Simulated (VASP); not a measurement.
# Geometry relaxation of Ti (part 3 of 3)

The same run, continued: Ti (P6₃/mmc, 2 atoms in the cell); Kohn-Sham DFT of a periodic cell, PBE, VASP PAW PBE potentials, recommended, no spin polarisation (VASP 6.6.1); cutoff 200 eV, 18×18×10 k-mesh, Gaussian smearing of 0.1 eV. The structure derives from an entry of the Crystallography Open Database.

Geometry of the input (Å; fractional positions):
```
2.8029  0.0000  -0.0000
-1.4014  2.4274  -0.0000
-0.0000  0.0000  4.4288
Ti 0.3333  0.6667  0.2500
Ti 0.6667  0.3333  0.7500
```

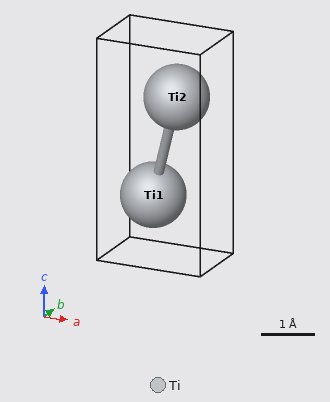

Fig. 1: The geometry at step 7, counting from 0 (ball-and-stick view of the cell of the calculation, seen slightly off an axis; atoms are numbered from 1 in the order of the input).

**Parts of OUTCAR, continued**
```
--------------------------------------- Ionic step        3  -------------------------------------------

 number of electron      23.9999930 magnetization

------------------------ aborting loop because EDIFF is reached ----------------------------------------

  FORCE on cell =-STRESS in cart. coord.  units (eV):
  Direction    XX          YY          ZZ          XY          YZ          ZX
  --------------------------------------------------------------------------------------
  -------------------------------------------------------------------------------------
  Total       -1.0457667     -1.0457667     -1.0427682      0.0000000      0.0000000     -0.0000000
  in kB      -60.1911596    -60.1911595    -60.0185775      0.0000000      0.0000000     -0.0000000
  external PRESSURE =     -60.1336322 kB  Pullay stress =       0.0000000 kB

 VOLUME and BASIS-vectors are now :
 -----------------------------------------------------------------------------
  energy-cutoff  :      200.00
  volume of cell :       27.84
      direct lattice vectors                 reciprocal lattice vectors
     2.730238337  0.000000000  0.000000000     0.366268390  0.211465154 -0.000000000
    -1.365119169  2.364455757 -0.000000000    -0.000000000  0.422930307 -0.000000000
     0.000000000  0.000000000  4.312021544    -0.000000000  0.000000000  0.231909787

 POSITION                                       TOTAL-FORCE (eV/Angst)
 -----------------------------------------------------------------------------------
     -0.00000      1.57630      1.07801         0.000000      0.000000      0.000000
      1.36512      0.78815      3.23402        -0.000000     -0.000000      0.000000
 -----------------------------------------------------------------------------------
    total drift:                               -0.000009      0.000005     -0.000000

  FREE ENERGIE OF THE ION-ELECTRON SYSTEM (eV)
  ---------------------------------------------------
  free  energy   TOTEN  =       -15.0857300984 eV

  energy  without entropy=      -15.0761995864  energy(sigma->0) =      -15.08096484

[... ionic steps 4 to 12 ...]

--------------------------------------- Ionic step       13  -------------------------------------------

 number of electron      23.9999928 magnetization

------------------------ aborting loop because EDIFF is reached ----------------------------------------

  FORCE on cell =-STRESS in cart. coord.  units (eV):
  Direction    XX          YY          ZZ          XY          YZ          ZX
  --------------------------------------------------------------------------------------
  -------------------------------------------------------------------------------------
  Total        0.0072314      0.0072314     -0.0102223     -0.0000000     -0.0000000      0.0000000
  in kB        0.4226604      0.4226604     -0.5974727     -0.0000000     -0.0000000      0.0000000
  external PRESSURE =       0.0826161 kB  Pullay stress =       0.0000000 kB

 VOLUME and BASIS-vectors are now :
 -----------------------------------------------------------------------------
  energy-cutoff  :      200.00
  volume of cell :       27.41
      direct lattice vectors                 reciprocal lattice vectors
     2.715725686  0.000000000  0.000000000     0.368225703  0.212595209 -0.000000000
    -1.357862843  2.351887433  0.000000000    -0.000000000  0.425190418 -0.000000000
     0.000000000  0.000000000  4.291788674    -0.000000000 -0.000000000  0.233003085

 POSITION                                       TOTAL-FORCE (eV/Angst)
 -----------------------------------------------------------------------------------
     -0.00000      1.56792      1.07295        -0.000000      0.000000      0.000000
      1.35786      0.78396      3.21884         0.000000     -0.000000      0.000000
 -----------------------------------------------------------------------------------
    total drift:                               -0.000008      0.000005     -0.000000

  FREE ENERGIE OF THE ION-ELECTRON SYSTEM (eV)
  ---------------------------------------------------
  free  energy   TOTEN  =       -15.0937021841 eV

  energy  without entropy=      -15.0840748630  energy(sigma->0) =      -15.08888852

--------------------------------------- Ionic step       14  -------------------------------------------

 number of electron      23.9999928 magnetization

------------------------ aborting loop because EDIFF is reached ----------------------------------------

  FORCE on cell =-STRESS in cart. coord.  units (eV):
  Direction    XX          YY          ZZ          XY          YZ          ZX
  --------------------------------------------------------------------------------------
  -------------------------------------------------------------------------------------
  Total        0.0048033      0.0048033     -0.0063625     -0.0000000     -0.0000000      0.0000000
  in kB        0.2807434      0.2807434     -0.3718705     -0.0000000     -0.0000000      0.0000000
  external PRESSURE =       0.0632054 kB  Pullay stress =       0.0000000 kB

 VOLUME and BASIS-vectors are now :
 -----------------------------------------------------------------------------
  energy-cutoff  :      200.00
  volume of cell :       27.41
      direct lattice vectors                 reciprocal lattice vectors
     2.715806672  0.000000000  0.000000000     0.368214722  0.212588869 -0.000000000
    -1.357903336  2.351957569  0.000000000    -0.000000000  0.425177738 -0.000000000
     0.000000000  0.000000000  4.291571517    -0.000000000 -0.000000000  0.233014875

 POSITION                                       TOTAL-FORCE (eV/Angst)
 -----------------------------------------------------------------------------------
     -0.00000      1.56797      1.07289         0.000000      0.000000      0.000000
      1.35790      0.78399      3.21868        -0.000000     -0.000000      0.000000
 -----------------------------------------------------------------------------------
    total drift:                               -0.000008      0.000005     -0.000000

  FREE ENERGIE OF THE ION-ELECTRON SYSTEM (eV)
  ---------------------------------------------------
  free  energy   TOTEN  =       -15.0937029965 eV

  energy  without entropy=      -15.0840783928  energy(sigma->0) =      -15.08889069

--------------------------------------- Ionic step       15  -------------------------------------------

 number of electron      23.9999928 magnetization

 Free energy of the ion-electron system (eV)
  ---------------------------------------------------
  ext. energy  EPLUGINS =         0.00000000
  ---------------------------------------------------
  free energy    TOTEN  =       -15.09370359 eV

  energy without entropy =      -15.08408445  energy(sigma->0) =      -15.08889402

 E-fermi :  11.1297     XC(G=0): -12.6687

 val. band max:       11.1232119650   @ k =   0.3889   0.2222   0.5000
 cond. band min:      11.1334615076   @ k =   0.1111  -0.0000   0.4000
 fundamental gap:      0.0102495426
 Fermi energy:        11.1297124335

 k-point     1 :       0.0000    0.0000    0.0000
  band No.  band energies     occupation
      1     -45.5894      2.00000
      2     -45.2277      2.00000
      3     -22.5045      2.00000
      4     -21.2251      2.00000
      5     -21.2251      2.00000
      6     -21.0416      2.00000
      7     -21.0283      2.00000
      8     -21.0283      2.00000
      9       4.7090      2.00000
     10       7.9091      2.00000
     11      11.9946      0.00000
     12      11.9946      0.00000
     13      12.1906      0.00000
     14      12.6435      0.00000
     15      12.6435      0.00000
     16      12.8204      0.00000

 k-point     2 :       0.0556   -0.0000    0.0000
  band No.  band energies     occupation
      1     -45.5741      2.00000
      2     -45.2229      2.00000
      3     -22.4902      2.00000
      4     -21.2537      2.00000
      5     -21.2346      2.00000
      6     -21.0583      2.00000
      7     -21.0456      2.00000
      8     -21.0315      2.00000
      9       4.8978      2.00000
     10       7.9988      2.00000
     11      11.7550      0.00000
     12      12.0810      0.00000
     13      12.4012      0.00000
     14      12.4955      0.00000
     15      12.5887      0.00000
     16      12.7284      0.00000

 k-point     3 :       0.1111   -0.0000    0.0000
  band No.  band energies     occupation
      1     -45.5496      2.00000
      2     -45.2251      2.00000
      3     -22.4496      2.00000
      4     -21.3420      2.00000
      5     -21.2637      2.00000
      6     -21.1459      2.00000
      7     -21.0638      2.00000
      8     -21.0417      2.00000
      9       5.2239      2.00000
     10       8.1876      2.00000
     11      11.3605      0.00110
     12      11.7874      0.00000
     13      12.2754      0.00000
     14      12.4260      0.00000
     15      12.6976      0.00000
     16      12.8738      0.00000

 k-point     4 :       0.1667   -0.0000    0.0000
  band No.  band energies     occupation
      1     -45.5108      2.00000
      2     -45.2071      2.00000
      3     -22.3833      2.00000
      4     -21.4738      2.00000
      5     -21.3041      2.00000
      6     -21.2748      2.00000
      7     -21.0932      2.00000
      8     -21.0584      2.00000
      9       5.7481      2.00000
     10       8.5369      2.00000
     11      10.9545      1.98676
     12      11.0383      1.80371
     13      12.2252      0.00000
     14      12.6265      0.00000
     15      12.6889      0.00000
     16      12.7989      0.00000

 k-point     5 :       0.2222    0.0000    0.0000
  band No.  band energies     occupation
      1     -45.4619      2.00000
      2     -45.1898      2.00000
      3     -22.2963      2.00000
      4     -21.6362      2.00000
      5     -21.4305      2.00000
      6     -21.3524      2.00000
      7     -21.1320      2.00000
      8     -21.0790      2.00000
      9       6.4186      2.00000
     10       8.8347      2.00000
     11      10.3405      2.00000
     12      10.6166      2.00000
     13      12.0496      0.00000
     14      12.4255      0.00000
     15      12.6053      0.00000
     16      13.2344      0.00000

 [... the levels of 18 k-points are left out ...]

 k-point    24 :       0.3889    0.1111    0.0000
  band No.  band energies     occupation
      1     -45.2876      2.00000
      2     -45.1849      2.00000
      3     -22.1611      2.00000
      4     -21.9053      2.00000
      5     -21.8702      2.00000
      6     -21.5708      2.00000
      7     -21.3965      2.00000
      8     -21.2370      2.00000
      9       8.4079      2.00000
     10       8.6390      2.00000
     11       8.7937      2.00000
     12      10.5239      2.00000
     13      11.4665      0.00000
     14      11.9569      0.00000
     15      12.6529      0.00000
     16      15.2019      0.00000

 [... further k-points ...]

------------------------ aborting loop because EDIFF is reached ----------------------------------------

  FORCE on cell =-STRESS in cart. coord.  units (eV):
  Direction    XX          YY          ZZ          XY          YZ          ZX
  --------------------------------------------------------------------------------------
  -------------------------------------------------------------------------------------
  Total       -0.0001625     -0.0001625      0.0014316      0.0000000      0.0000000      0.0000000
  in kB       -0.0094995     -0.0094995      0.0836719      0.0000000      0.0000000      0.0000000
  external PRESSURE =       0.0215576 kB  Pullay stress =       0.0000000 kB

 VOLUME and BASIS-vectors are now :
 -----------------------------------------------------------------------------
  energy-cutoff  :      200.00
  volume of cell :       27.41
      direct lattice vectors                 reciprocal lattice vectors
     2.715968644  0.000000000  0.000000000     0.368192763  0.212576191 -0.000000000
    -1.357984322  2.352097841 -0.000000000    -0.000000000  0.425152382 -0.000000000
     0.000000000  0.000000000  4.291137204    -0.000000000  0.000000000  0.233038459

 POSITION                                       TOTAL-FORCE (eV/Angst)
 -----------------------------------------------------------------------------------
     -0.00000      1.56807      1.07278         0.000000     -0.000000      0.000000
      1.35798      0.78403      3.21835        -0.000000      0.000000      0.000000
 -----------------------------------------------------------------------------------
    total drift:                               -0.000008      0.000005     -0.000000

  FREE ENERGIE OF THE ION-ELECTRON SYSTEM (eV)
  ---------------------------------------------------
  free  energy   TOTEN  =       -15.0937035856 eV

  energy  without entropy=      -15.0840844480  energy(sigma->0) =      -15.08889402

 reached required accuracy - stopping structural energy minimisation
```

**CONTCAR**
```
Ti
   1.00000000000000
     2.7159686439756934    0.0000000000017747    0.0000000000000000
    -1.3579843220347589    2.3520978407011137   -0.0000000000000000
     0.0000000000000000    0.0000000000000000    4.2911372038138298
  Ti
     2
Direct
     0.3333333300000021    0.6666666699999979    0.2500000000000000
     0.6666666699999979    0.3333333300000021    0.7500000000000000

  0.00000000E+00  0.00000000E+00  0.00000000E+00
  0.00000000E+00  0.00000000E+00  0.00000000E+00
```

**Trajectory as extended XYZ (Å, eV, eV/Å), 15 frames, from step=0 to step=14**
```
2
Lattice="2.8029 0.0000 0.0000 -1.4014 2.4274 0.0000 0.0000 0.0000 4.4288" Properties=species:S:1:pos:R:3:forces:R:3 step=0 energy=-14.78106
Ti    0.0000    1.6182    1.1072    0.0000   0.0000   0.0000
Ti    1.4014    0.8091    3.3216    0.0000   0.0000   0.0000
2
Lattice="2.3509 0.0000 0.0000 -1.1754 2.0359 -0.0000 0.0000 0.0000 3.7022" Properties=species:S:1:pos:R:3:forces:R:3 step=1 energy=-9.53128
Ti    0.0000    1.3573    0.9256    0.0000   0.0000   0.0000
Ti    1.1754    0.6786    2.7767    0.0000   0.0000   0.0000
2
Lattice="2.7302 0.0000 0.0000 -1.3651 2.3645 -0.0000 0.0000 0.0000 4.3120" Properties=species:S:1:pos:R:3:forces:R:3 step=2 energy=-15.08573
Ti    0.0000    1.5763    1.0780    0.0000   0.0000   0.0000
Ti    1.3651    0.7882    3.2340    0.0000   0.0000   0.0000
2
Lattice="2.7143 0.0000 0.0000 -1.3571 2.3506 -0.0000 0.0000 0.0000 4.2864" Properties=species:S:1:pos:R:3:forces:R:3 step=3 energy=-15.09351
Ti    0.0000    1.5671    1.0716    0.0000   0.0000   0.0000
Ti    1.3571    0.7835    3.2148    0.0000   0.0000   0.0000
2
Lattice="2.7164 0.0000 0.0000 -1.3582 2.3525 -0.0000 0.0000 0.0000 4.2898" Properties=species:S:1:pos:R:3:forces:R:3 step=4 energy=-15.09370
Ti    0.0000    1.5683    1.0724    0.0000   0.0000   0.0000
Ti    1.3582    0.7842    3.2173    0.0000   0.0000   0.0000
2
Lattice="2.7181 0.0000 0.0000 -1.3591 2.3540 -0.0000 0.0000 0.0000 4.2926" Properties=species:S:1:pos:R:3:forces:R:3 step=5 energy=-15.09358
Ti    0.0000    1.5693    1.0731    0.0000   0.0000   0.0000
Ti    1.3591    0.7847    3.2194    0.0000   0.0000   0.0000
2
Lattice="2.7173 0.0000 0.0000 -1.3587 2.3533 0.0000 0.0000 0.0000 4.2944" Properties=species:S:1:pos:R:3:forces:R:3 step=6 energy=-15.09360
Ti    0.0000    1.5689    1.0736    0.0000   0.0000   0.0000
Ti    1.3587    0.7844    3.2208    0.0000   0.0000   0.0000
2
Lattice="2.7171 0.0000 0.0000 -1.3585 2.3531 0.0000 0.0000 0.0000 4.2949" Properties=species:S:1:pos:R:3:forces:R:3 step=7 energy=-15.09360
Ti    0.0000    1.5687    1.0737    0.0000   0.0000   0.0000
Ti    1.3585    0.7844    3.2212    0.0000   0.0000   0.0000
2
Lattice="2.7170 0.0000 0.0000 -1.3585 2.3530 0.0000 0.0000 0.0000 4.2947" Properties=species:S:1:pos:R:3:forces:R:3 step=8 energy=-15.09362
Ti    0.0000    1.5686    1.0737    0.0000   0.0000   0.0000
Ti    1.3585    0.7843    3.2210    0.0000   0.0000   0.0000
2
Lattice="2.7166 0.0000 0.0000 -1.3583 2.3526 0.0000 0.0000 0.0000 4.2939" Properties=species:S:1:pos:R:3:forces:R:3 step=9 energy=-15.09366
Ti    0.0000    1.5684    1.0735    0.0000   0.0000   0.0000
Ti    1.3583    0.7842    3.2204    0.0000   0.0000   0.0000
2
Lattice="2.7159 0.0000 0.0000 -1.3579 2.3520 0.0000 0.0000 -0.0000 4.2922" Properties=species:S:1:pos:R:3:forces:R:3 step=10 energy=-15.09370
Ti    0.0000    1.5680    1.0731    0.0000   0.0000   0.0000
Ti    1.3579    0.7840    3.2192    0.0000   0.0000   0.0000
2
Lattice="2.7157 0.0000 0.0000 -1.3578 2.3519 0.0000 0.0000 -0.0000 4.2919" Properties=species:S:1:pos:R:3:forces:R:3 step=11 energy=-15.09370
Ti    0.0000    1.5679    1.0730    0.0000   0.0000   0.0000
Ti    1.3578    0.7840    3.2189    0.0000   0.0000   0.0000
2
Lattice="2.7157 0.0000 0.0000 -1.3579 2.3519 0.0000 0.0000 0.0000 4.2918" Properties=species:S:1:pos:R:3:forces:R:3 step=12 energy=-15.09370
Ti    0.0000    1.5679    1.0729    0.0000   0.0000   0.0000
Ti    1.3579    0.7840    3.2188    0.0000   0.0000   0.0000
2
Lattice="2.7158 0.0000 0.0000 -1.3579 2.3520 0.0000 0.0000 0.0000 4.2916" Properties=species:S:1:pos:R:3:forces:R:3 step=13 energy=-15.09370
Ti    0.0000    1.5680    1.0729    0.0000   0.0000   0.0000
Ti    1.3579    0.7840    3.2187    0.0000   0.0000   0.0000
2
Lattice="2.7160 0.0000 0.0000 -1.3580 2.3521 -0.0000 0.0000 0.0000 4.2911" Properties=species:S:1:pos:R:3:forces:R:3 step=14 energy=-15.09370
Ti    0.0000    1.5681    1.0728    0.0000   0.0000   0.0000
Ti    1.3580    0.7840    3.2184    0.0000   0.0000   0.0000
```

**Key numbers**

| quantity | value |
| --- | --- |
| outcome | converged |
| space group (tolerance 0.01 Å) | P6₃/mmc (194) |
| electrons treated | 24 |
| free energy | −15.0937 eV |
| Fermi energy | 11.130 eV |
| gap on the k-point mesh | none (metallic) |
| pressure | 0.00 GPa |
| final volume | 27.41 Å³ |
| largest force (length of the vector) at the end | under 0.001 eV/Å |
| final cell | a = 2.716 Å, b = 2.716 Å, c = 4.291 Å, α = 90.00°, β = 90.00°, γ = 120.00° |
| wall time | 2 min |
| peak memory | 0.15 GiB |

**Remarks**

The volume changed by more than 5 % on the plane waves of the start, so the result carries a basis error; a second relaxation from the end is advised.

Hardware used: one MPI rank of Intel Xeon 6975P-C (Granite Rapids). The host was shared with other jobs.

Refining the calculation:

There is a fault in the input of the VASP run above. ENCUT = 200 eV lies below the default cutoff (ENMAX) of the Ti_sv potential. An incomplete basis shows most in the stress, where it acts as a false pressure (Pulay stress), and so also in a relaxed cell. The usual choice for stresses is about 1.3 times the largest ENMAX.

So the calculation was run again with this line in the INCAR, and nothing else changed:

```
ENCUT = 360
```

|  | first run | second run |
| --- | --- | --- |
| relaxed volume per atom (Å³) | 13.71 | 17.29 |
| relaxed length of the first cell vector (Å) | 2.716 | 2.932 |
| relaxed length of the third cell vector (Å) | 4.291 | 4.643 |

With the change the relaxed volume per atom grows by 3.58 Å³ (26 %). As far as this setting goes, the second run's values are the better ones. But the second run ends far from its input cell, whose plane waves it kept, so it should be relaxed again from there. The other settings and the input cell are as before, and weren't tested.

Both runs used VASP 6.6.1, the later one in a build with local bug fixes that don't change this comparison. The second took 169 s on one core of an Intel Xeon 6975P-C, on a shared host.

Launch command:

```sh
cat potpaw_PBE.64/Ti_sv/POTCAR > POTCAR
mpirun -np 1 vasp_std > vasp.out
```
